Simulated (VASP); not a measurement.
## Run report: In₃GaN₄, geometry relaxation (part 5 of 5)

Continued. System: In₃GaN₄ (8 atoms in the cell). Method: Kohn-Sham DFT of a periodic cell, LDA, VASP PAW LDA potentials, recommended, no spin polarisation (VASP 6.6.1); cutoff 300 eV, 5×3×5 k-mesh, Gaussian smearing of 0.02 eV. 

Geometry of the input (Å; fractional positions):
```
-1.7263  2.9901  0.0000
-5.1790  -2.9901  0.0000
3.4527  0.0000  5.6218
In 0.2495  0.9162  0.4991
In 0.7495  0.4162  0.4991
In 0.4995  0.8329  0.9991
Ga 0.9995  0.3329  0.9991
N  0.9380  0.6046  0.8759
N  0.4380  0.1046  0.8759
N  0.1880  0.5213  0.3759
N  0.6880  0.0213  0.3759
```

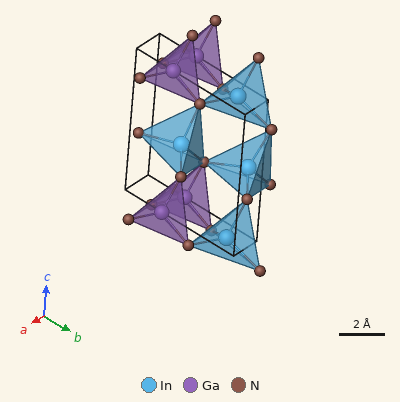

The geometry at step 20, counting from 0 (polyhedral view of the cell of the calculation, seen slightly off an axis; polyhedra are completed across the faces of the cell).

**Trajectory as extended XYZ, continued**
```
8
Lattice="-1.6662 2.8859 -0.0000 -5.0125 -2.8940 0.0022 3.3375 0.0030 5.4219" Properties=species:S:1:pos:R:3:forces:R:3 step=8 energy=-51.40149
In   -3.3312   -1.9233    2.7382   -0.0441  -0.0255   0.0512
In   -1.6787    0.9548    2.6908    0.0871   0.0503  -0.1071
In   -1.6764   -0.9678    5.4041    0.0577   0.0333   0.1215
Ga   -0.0018    1.9229    5.4198   -0.1110  -0.0641   0.0197
N    -1.5624    1.0219    4.7820    0.0256   0.0148  -0.1133
N     1.5658    0.9040    4.8454    0.0114   0.0066   0.1274
N    -1.6755   -0.9673    1.9072   -0.0596  -0.0344  -0.0781
N     0.0052    1.9270    2.0414    0.0329   0.0190  -0.0213
8
Lattice="-1.6662 2.8859 -0.0000 -5.0124 -2.8939 0.0022 3.3375 0.0030 5.4218" Properties=species:S:1:pos:R:3:forces:R:3 step=9 energy=-51.40149
In   -3.3311   -1.9232    2.7383   -0.0461  -0.0266   0.0473
In   -1.6787    0.9547    2.6907    0.0891   0.0514  -0.1066
In   -1.6764   -0.9678    5.4040    0.0595   0.0344   0.1244
Ga   -0.0018    1.9229    5.4197   -0.1130  -0.0653   0.0207
N    -1.5623    1.0219    4.7818    0.0257   0.0149  -0.1133
N     1.5658    0.9040    4.8454    0.0110   0.0063   0.1277
N    -1.6755   -0.9673    1.9071   -0.0597  -0.0345  -0.0787
N     0.0053    1.9269    2.0413    0.0334   0.0193  -0.0213
8
Lattice="-1.6654 2.8846 -0.0000 -5.0140 -2.8948 0.0027 3.3375 0.0038 5.4226" Properties=species:S:1:pos:R:3:forces:R:3 step=10 energy=-51.40530
In   -3.3318   -1.9236    2.7463   -0.0366  -0.0211   0.0290
In   -1.6768    0.9550    2.6859    0.0392   0.0226  -0.1120
In   -1.6761   -0.9677    5.4077    0.0831   0.0480   0.0622
Ga   -0.0051    1.9201    5.4207   -0.0911  -0.0526   0.0115
N    -1.5617    1.0214    4.7762   -0.0122  -0.0071  -0.0869
N     1.5664    0.9044    4.8535    0.0151   0.0087   0.0741
N    -1.6793   -0.9695    1.9038   -0.0549  -0.0317  -0.0017
N     0.0073    1.9273    2.0407    0.0574   0.0332   0.0238
8
Lattice="-1.6639 2.8820 -0.0000 -5.0173 -2.8967 0.0038 3.3375 0.0056 5.4243" Properties=species:S:1:pos:R:3:forces:R:3 step=11 energy=-51.40894
In   -3.3334   -1.9245    2.7630   -0.0171  -0.0099  -0.0158
In   -1.6728    0.9555    2.6760   -0.0635  -0.0367  -0.1230
In   -1.6755   -0.9674    5.4154    0.1338   0.0773  -0.0666
Ga   -0.0119    1.9144    5.4228   -0.0470  -0.0271  -0.0097
N    -1.5605    1.0204    4.7645   -0.0916  -0.0529  -0.0319
N     1.5677    0.9051    4.8702    0.0238   0.0138  -0.0354
N    -1.6872   -0.9741    1.8970   -0.0468  -0.0270   0.1622
N     0.0116    1.9280    2.0394    0.1083   0.0625   0.1203
8
Lattice="-1.6625 2.8796 -0.0000 -5.0180 -2.8971 0.0048 3.3363 0.0065 5.4304" Properties=species:S:1:pos:R:3:forces:R:3 step=12 energy=-51.41157
In   -3.3342   -1.9250    2.7714   -0.0050  -0.0029   0.0247
In   -1.6725    0.9541    2.6734   -0.0358  -0.0207  -0.0817
In   -1.6731   -0.9660    5.4226    0.0880   0.0508  -0.0224
Ga   -0.0152    1.9109    5.4290   -0.0201  -0.0116   0.0170
N    -1.5619    1.0180    4.7654   -0.0687  -0.0396  -0.0534
N     1.5679    0.9052    4.8799    0.0276   0.0159  -0.0518
N    -1.6907   -0.9761    1.9003   -0.0472  -0.0272   0.1077
N     0.0153    1.9285    2.0435    0.0611   0.0353   0.0599
8
Lattice="-1.6607 2.8764 -0.0000 -5.0188 -2.8976 0.0061 3.3348 0.0077 5.4383" Properties=species:S:1:pos:R:3:forces:R:3 step=13 energy=-51.41282
In   -3.3353   -1.9256    2.7823    0.0110   0.0063   0.0771
In   -1.6722    0.9522    2.6700    0.0004   0.0002  -0.0298
In   -1.6700   -0.9641    5.4319    0.0294   0.0169   0.0343
Ga   -0.0195    1.9064    5.4371    0.0142   0.0082   0.0509
N    -1.5637    1.0148    4.7666   -0.0383  -0.0221  -0.0797
N     1.5683    0.9054    4.8924    0.0318   0.0184  -0.0726
N    -1.6953   -0.9788    1.9046   -0.0479  -0.0277   0.0374
N     0.0201    1.9292    2.0488   -0.0005  -0.0003  -0.0176
8
Lattice="-1.6613 2.8775 -0.0000 -5.0174 -2.8968 0.0071 3.3336 0.0063 5.4339" Properties=species:S:1:pos:R:3:forces:R:3 step=14 energy=-51.41444
In   -3.3345   -1.9252    2.7865   -0.0156  -0.0090   0.0447
In   -1.6726    0.9527    2.6625    0.0049   0.0029  -0.0332
In   -1.6667   -0.9622    5.4294    0.0091   0.0053   0.0108
Ga   -0.0231    1.9050    5.4341    0.0270   0.0156   0.0182
N    -1.5665    1.0139    4.7571   -0.0039  -0.0022  -0.0357
N     1.5685    0.9056    4.8901    0.0069   0.0040  -0.0062
N    -1.6987   -0.9808    1.9051   -0.0171  -0.0099   0.0085
N     0.0219    1.9310    2.0481   -0.0113  -0.0065  -0.0071
8
Lattice="-1.6619 2.8784 -0.0000 -5.0161 -2.8961 0.0079 3.3326 0.0051 5.4303" Properties=species:S:1:pos:R:3:forces:R:3 step=15 energy=-51.41490
In   -3.3338   -1.9248    2.7901   -0.0376  -0.0217   0.0165
In   -1.6729    0.9531    2.6563    0.0088   0.0051  -0.0363
In   -1.6639   -0.9607    5.4274   -0.0078  -0.0045  -0.0087
Ga   -0.0262    1.9038    5.4317    0.0378   0.0218  -0.0089
N    -1.5689    1.0132    4.7493    0.0244   0.0141   0.0010
N     1.5688    0.9057    4.8882   -0.0136  -0.0079   0.0505
N    -1.7016   -0.9824    1.9055    0.0084   0.0048  -0.0156
N     0.0233    1.9324    2.0476   -0.0205  -0.0118   0.0016
8
Lattice="-1.6636 2.8814 -0.0000 -5.0152 -2.8955 0.0093 3.3318 0.0027 5.4289" Properties=species:S:1:pos:R:3:forces:R:3 step=16 energy=-51.41528
In   -3.3348   -1.9253    2.7922   -0.0288  -0.0166  -0.0052
In   -1.6739    0.9545    2.6541   -0.0208  -0.0120  -0.0220
In   -1.6643   -0.9609    5.4271    0.0211   0.0122  -0.0252
Ga   -0.0277    1.9049    5.4307    0.0250   0.0144  -0.0071
N    -1.5702    1.0143    4.7478    0.0072   0.0042   0.0097
N     1.5673    0.9049    4.8889   -0.0157  -0.0091   0.0415
N    -1.7021   -0.9827    1.9056    0.0056   0.0032   0.0011
N     0.0218    1.9335    2.0474    0.0063   0.0037   0.0072
8
Lattice="-1.6645 2.8830 -0.0000 -5.0146 -2.8952 0.0101 3.3313 0.0013 5.4281" Properties=species:S:1:pos:R:3:forces:R:3 step=17 energy=-51.41533
In   -3.3353   -1.9256    2.7934   -0.0238  -0.0137  -0.0176
In   -1.6744    0.9553    2.6529   -0.0377  -0.0217  -0.0138
In   -1.6645   -0.9610    5.4270    0.0372   0.0215  -0.0345
Ga   -0.0285    1.9056    5.4302    0.0173   0.0100  -0.0057
N    -1.5710    1.0150    4.7470   -0.0020  -0.0012   0.0144
N     1.5664    0.9044    4.8894   -0.0167  -0.0096   0.0365
N    -1.7024   -0.9829    1.9057    0.0041   0.0023   0.0104
N     0.0209    1.9341    2.0472    0.0215   0.0124   0.0103
8
Lattice="-1.6649 2.8837 -0.0000 -5.0120 -2.8937 0.0116 3.3290 -0.0005 5.4258" Properties=species:S:1:pos:R:3:forces:R:3 step=18 energy=-51.41558
In   -3.3357   -1.9259    2.7943   -0.0020  -0.0011  -0.0055
In   -1.6757    0.9550    2.6502   -0.0280  -0.0162   0.0075
In   -1.6634   -0.9604    5.4249    0.0340   0.0196  -0.0197
Ga   -0.0293    1.9055    5.4281    0.0016   0.0009   0.0038
N    -1.5717    1.0151    4.7453   -0.0026  -0.0015   0.0005
N     1.5639    0.9029    4.8899   -0.0011  -0.0007   0.0097
N    -1.7022   -0.9828    1.9058   -0.0131  -0.0076   0.0116
N     0.0203    1.9342    2.0469    0.0112   0.0065  -0.0079
8
Lattice="-1.6651 2.8841 -0.0000 -5.0104 -2.8927 0.0126 3.3275 -0.0015 5.4243" Properties=species:S:1:pos:R:3:forces:R:3 step=19 energy=-51.41560
In   -3.3360   -1.9260    2.7948    0.0115   0.0066   0.0014
In   -1.6764    0.9548    2.6486   -0.0222  -0.0128   0.0207
In   -1.6628   -0.9600    5.4236    0.0317   0.0183  -0.0109
Ga   -0.0298    1.9055    5.4269   -0.0085  -0.0049   0.0096
N    -1.5720    1.0151    4.7443   -0.0024  -0.0014  -0.0080
N     1.5624    0.9020    4.8903    0.0085   0.0049  -0.0063
N    -1.7020   -0.9827    1.9058   -0.0237  -0.0137   0.0122
N     0.0200    1.9342    2.0466    0.0051   0.0030  -0.0187
8
Lattice="-1.6650 2.8839 -0.0000 -5.0109 -2.8930 0.0123 3.3280 -0.0012 5.4248" Properties=species:S:1:pos:R:3:forces:R:3 step=20 energy=-51.41560
In   -3.3359   -1.9260    2.7946    0.0051   0.0029   0.0006
In   -1.6762    0.9549    2.6492   -0.0253  -0.0146   0.0146
In   -1.6630   -0.9601    5.4240    0.0346   0.0200  -0.0147
Ga   -0.0296    1.9055    5.4273   -0.0030  -0.0017   0.0077
N    -1.5719    1.0151    4.7447   -0.0034  -0.0020  -0.0046
N     1.5629    0.9023    4.8902    0.0051   0.0029  -0.0013
N    -1.7021   -0.9827    1.9058   -0.0201  -0.0116   0.0126
N     0.0201    1.9342    2.0467    0.0070   0.0040  -0.0148
8
Lattice="-1.6649 2.8837 -0.0000 -5.0114 -2.8933 0.0113 3.3290 -0.0005 5.4243" Properties=species:S:1:pos:R:3:forces:R:3 step=21 energy=-51.41570
In   -3.3360   -1.9260    2.7936   -0.0061  -0.0035   0.0034
In   -1.6768    0.9544    2.6486    0.0016   0.0009  -0.0002
In   -1.6610   -0.9590    5.4220    0.0048   0.0028  -0.0021
Ga   -0.0286    1.9060    5.4267   -0.0044  -0.0025   0.0027
N    -1.5713    1.0153    4.7434    0.0144   0.0083  -0.0057
N     1.5638    0.9029    4.8900    0.0148   0.0086   0.0026
N    -1.7027   -0.9830    1.9056   -0.0135  -0.0078   0.0077
N     0.0209    1.9345    2.0461   -0.0118  -0.0068  -0.0084
8
Lattice="-1.6649 2.8836 -0.0000 -5.0115 -2.8934 0.0111 3.3292 -0.0003 5.4242" Properties=species:S:1:pos:R:3:forces:R:3 step=22 energy=-51.41570
In   -3.3360   -1.9260    2.7934   -0.0081  -0.0047   0.0039
In   -1.6769    0.9543    2.6485    0.0088   0.0051  -0.0031
In   -1.6606   -0.9588    5.4216   -0.0030  -0.0017   0.0016
Ga   -0.0284    1.9060    5.4265   -0.0046  -0.0027   0.0012
N    -1.5712    1.0153    4.7432    0.0177   0.0102  -0.0060
N     1.5640    0.9030    4.8900    0.0167   0.0096   0.0034
N    -1.7028   -0.9831    1.9055   -0.0123  -0.0071   0.0066
N     0.0210    1.9346    2.0460   -0.0151  -0.0087  -0.0075
8
Lattice="-1.6653 2.8844 -0.0000 -5.0120 -2.8937 0.0101 3.3305 -0.0001 5.4248" Properties=species:S:1:pos:R:3:forces:R:3 step=23 energy=-51.41575
In   -3.3363   -1.9262    2.7930   -0.0205  -0.0118   0.0015
In   -1.6770    0.9547    2.6483    0.0024   0.0014  -0.0122
In   -1.6593   -0.9580    5.4211   -0.0045  -0.0026  -0.0006
Ga   -0.0278    1.9069    5.4270    0.0034   0.0020   0.0032
N    -1.5702    1.0164    4.7428    0.0153   0.0088  -0.0023
N     1.5655    0.9038    4.8907    0.0126   0.0073   0.0051
N    -1.7035   -0.9835    1.9057    0.0002   0.0001   0.0040
N     0.0209    1.9350    2.0458   -0.0088  -0.0051   0.0013
8
Lattice="-1.6654 2.8846 -0.0000 -5.0122 -2.8938 0.0098 3.3309 0.0000 5.4250" Properties=species:S:1:pos:R:3:forces:R:3 step=24 energy=-51.41575
In   -3.3363   -1.9262    2.7929   -0.0229  -0.0132   0.0004
In   -1.6770    0.9548    2.6483    0.0019   0.0011  -0.0144
In   -1.6590   -0.9578    5.4209   -0.0065  -0.0038   0.0000
Ga   -0.0276    1.9071    5.4271    0.0060   0.0035   0.0035
N    -1.5699    1.0167    4.7427    0.0149   0.0086  -0.0016
N     1.5659    0.9041    4.8909    0.0117   0.0067   0.0057
N    -1.7037   -0.9836    1.9057    0.0027   0.0016   0.0033
N     0.0208    1.9351    2.0457   -0.0076  -0.0044   0.0031
8
Lattice="-1.6654 2.8845 -0.0000 -5.0118 -2.8936 0.0094 3.3309 0.0001 5.4251" Properties=species:S:1:pos:R:3:forces:R:3 step=25 energy=-51.41580
In   -3.3366   -1.9264    2.7927   -0.0205  -0.0119   0.0020
In   -1.6769    0.9548    2.6479   -0.0051  -0.0030  -0.0102
In   -1.6583   -0.9574    5.4206   -0.0017  -0.0010  -0.0022
Ga   -0.0273    1.9072    5.4272    0.0100   0.0058   0.0058
N    -1.5690    1.0172    4.7423    0.0105   0.0061  -0.0025
N     1.5666    0.9045    4.8913    0.0069   0.0040   0.0046
N    -1.7039   -0.9837    1.9059    0.0028   0.0016   0.0005
N     0.0206    1.9349    2.0455   -0.0029  -0.0017   0.0020
8
Lattice="-1.6653 2.8844 -0.0000 -5.0111 -2.8932 0.0088 3.3311 0.0003 5.4252" Properties=species:S:1:pos:R:3:forces:R:3 step=26 energy=-51.41583
In   -3.3371   -1.9266    2.7924   -0.0167  -0.0096   0.0060
In   -1.6767    0.9549    2.6471   -0.0181  -0.0105  -0.0034
In   -1.6570   -0.9567    5.4198    0.0075   0.0043  -0.0057
Ga   -0.0268    1.9075    5.4275    0.0203   0.0117   0.0120
N    -1.5671    1.0182    4.7416   -0.0017  -0.0010  -0.0032
N     1.5681    0.9053    4.8919   -0.0055  -0.0031   0.0011
N    -1.7043   -0.9840    1.9063    0.0053   0.0030  -0.0076
N     0.0200    1.9345    2.0451    0.0089   0.0051   0.0008
8
Lattice="-1.6651 2.8841 -0.0000 -5.0116 -2.8935 0.0087 3.3313 0.0006 5.4255" Properties=species:S:1:pos:R:3:forces:R:3 step=27 energy=-51.41588
In   -3.3382   -1.9273    2.7928   -0.0070  -0.0040   0.0057
In   -1.6770    0.9545    2.6469   -0.0132  -0.0076   0.0002
In   -1.6568   -0.9565    5.4198    0.0087   0.0050  -0.0049
Ga   -0.0262    1.9076    5.4281    0.0171   0.0099   0.0105
N    -1.5666    1.0183    4.7416   -0.0012  -0.0007  -0.0040
N     1.5687    0.9057    4.8925   -0.0062  -0.0036   0.0005
N    -1.7047   -0.9842    1.9065   -0.0019  -0.0011  -0.0064
N     0.0200    1.9343    2.0450    0.0037   0.0021  -0.0017
8
Lattice="-1.6648 2.8835 -0.0000 -5.0128 -2.8941 0.0086 3.3318 0.0012 5.4261" Properties=species:S:1:pos:R:3:forces:R:3 step=28 energy=-51.41592
In   -3.3407   -1.9287    2.7934    0.0136   0.0079   0.0063
In   -1.6778    0.9537    2.6464   -0.0023  -0.0013   0.0085
In   -1.6564   -0.9563    5.4198    0.0113   0.0065  -0.0029
Ga   -1.6921   -0.9769    0.0032    0.0106   0.0061   0.0069
N    -1.5654    1.0186    4.7415   -0.0011  -0.0006  -0.0038
N     1.5701    0.9065    4.8936   -0.0073  -0.0042  -0.0035
N    -1.7058   -0.9848    1.9071   -0.0171  -0.0099  -0.0056
N     0.0200    1.9339    2.0448   -0.0078  -0.0045  -0.0060
8
Lattice="-1.6648 2.8834 -0.0000 -5.0131 -2.8943 0.0085 3.3320 0.0014 5.4258" Properties=species:S:1:pos:R:3:forces:R:3 step=29 energy=-51.41594
In   -3.3411   -1.9290    2.7935    0.0112   0.0065   0.0017
In   -1.6781    0.9535    2.6462    0.0016   0.0009   0.0058
In   -1.6559   -0.9560    5.4191    0.0069   0.0040  -0.0008
Ga   -1.6917   -0.9767    0.0035    0.0041   0.0024   0.0002
N    -1.5649    1.0188    4.7409    0.0036   0.0021  -0.0018
N     1.5704    0.9067    4.8935   -0.0032  -0.0018  -0.0002
N    -1.7064   -0.9852    1.9070   -0.0158  -0.0091  -0.0010
N     0.0198    1.9337    2.0445   -0.0084  -0.0049  -0.0038
8
Lattice="-1.6647 2.8833 -0.0000 -5.0135 -2.8945 0.0083 3.3323 0.0017 5.4254" Properties=species:S:1:pos:R:3:forces:R:3 step=30 energy=-51.41596
In   -3.3417   -1.9294    2.7935    0.0058   0.0033  -0.0042
In   -1.6784    0.9531    2.6458    0.0043   0.0025   0.0001
In   -1.6551   -0.9556    5.4182    0.0032   0.0018  -0.0008
Ga   -1.6912   -0.9764    0.0040   -0.0047  -0.0027  -0.0100
N    -1.5643    1.0191    4.7401    0.0077   0.0045   0.0034
N     1.5709    0.9070    4.8933    0.0016   0.0009   0.0032
N    -1.7073   -0.9857    1.9068   -0.0099  -0.0057   0.0059
N     0.0196    1.9335    2.0439   -0.0080  -0.0046   0.0023
8
Lattice="-1.6648 2.8835 -0.0000 -5.0130 -2.8943 0.0084 3.3321 0.0014 5.4258" Properties=species:S:1:pos:R:3:forces:R:3 step=31 energy=-51.41597
In   -3.3416   -1.9293    2.7939   -0.0047  -0.0027  -0.0034
In   -1.6787    0.9532    2.6459   -0.0014  -0.0008  -0.0016
In   -1.6546   -0.9553    5.4184    0.0023   0.0014   0.0028
Ga   -1.6907   -0.9761    0.0041   -0.0039  -0.0022  -0.0071
N    -1.5638    1.0195    4.7403    0.0027   0.0015   0.0024
N     1.5709    0.9070    4.8939    0.0033   0.0019   0.0019
N    -1.7080   -0.9861    1.9071    0.0016   0.0009   0.0028
N     0.0189    1.9333    2.0439    0.0000   0.0000   0.0022
```

**Results in brief**

| quantity | value |
| --- | --- |
| outcome | converged |
| space group (tolerance 0.01 Å) | Cm (8) |
| electrons treated | 72 |
| free energy | −51.4160 eV |
| gap on the k-point mesh | 0.28 eV |
| pressure | −0.01 GPa |
| final volume | 104.66 Å³ |
| largest force (length of the vector) at the end | 0.008 eV/Å |
| final cell | a = 3.330 Å, b = 5.789 Å, c = 6.367 Å, α = 116.88°, β = 105.16°, γ = 90.00° |
| hardware | 2 threads of Intel Xeon (Sapphire Rapids), 192 GiB of memory available, shared host |
| wall time | 7.6 min (CPU time 15 min) |
| peak memory | 0.17 GiB |

**Remarks**

The volume changed by more than 5 % on the plane waves of the start, so the result carries a basis error; a second relaxation from the end is advised.

Follow-up:

A setting needs another look in the VASP run above. ENCUT = 300 eV lies below the default cutoff (ENMAX) of the N potential. An incomplete basis shows most in the stress, where it acts as a false pressure (Pulay stress), and so also in a relaxed cell. The usual choice for stresses is about 1.3 times the largest ENMAX.

The run was repeated with this line in the INCAR, and nothing else changed:

```
ENCUT = 520
```

|  | first run | second run |
| --- | --- | --- |
| relaxed volume per atom (Å³) | 13.08 | 14.03 |
| relaxed length of the first cell vector (Å) | 3.330 | 3.414 |
| relaxed length of the second cell vector (Å) | 5.789 | 5.925 |
| relaxed length of the third cell vector (Å) | 6.367 | 6.506 |
| gap on the k mesh (eV) | 0.28 | 0.13 |

With the change the relaxed volume per atom grows by 0.95 Å³ (7.3 %) and the gap falls by 0.15 eV. As far as this setting goes, the second run's values are the better ones. The other settings and the input cell are as before, and weren't tested.

Both runs used VASP 6.6.1, the later one in a build with local bug fixes that don't change this comparison. The second took 19 min on one core of an Intel Xeon Platinum 8375C, on a shared host.

Launch command:

```sh
cat potpaw_LDA.64/In_d/POTCAR potpaw_LDA.64/Ga_d/POTCAR potpaw_LDA.64/N/POTCAR > POTCAR
mpirun -np 2 vasp_std > vasp.out
```
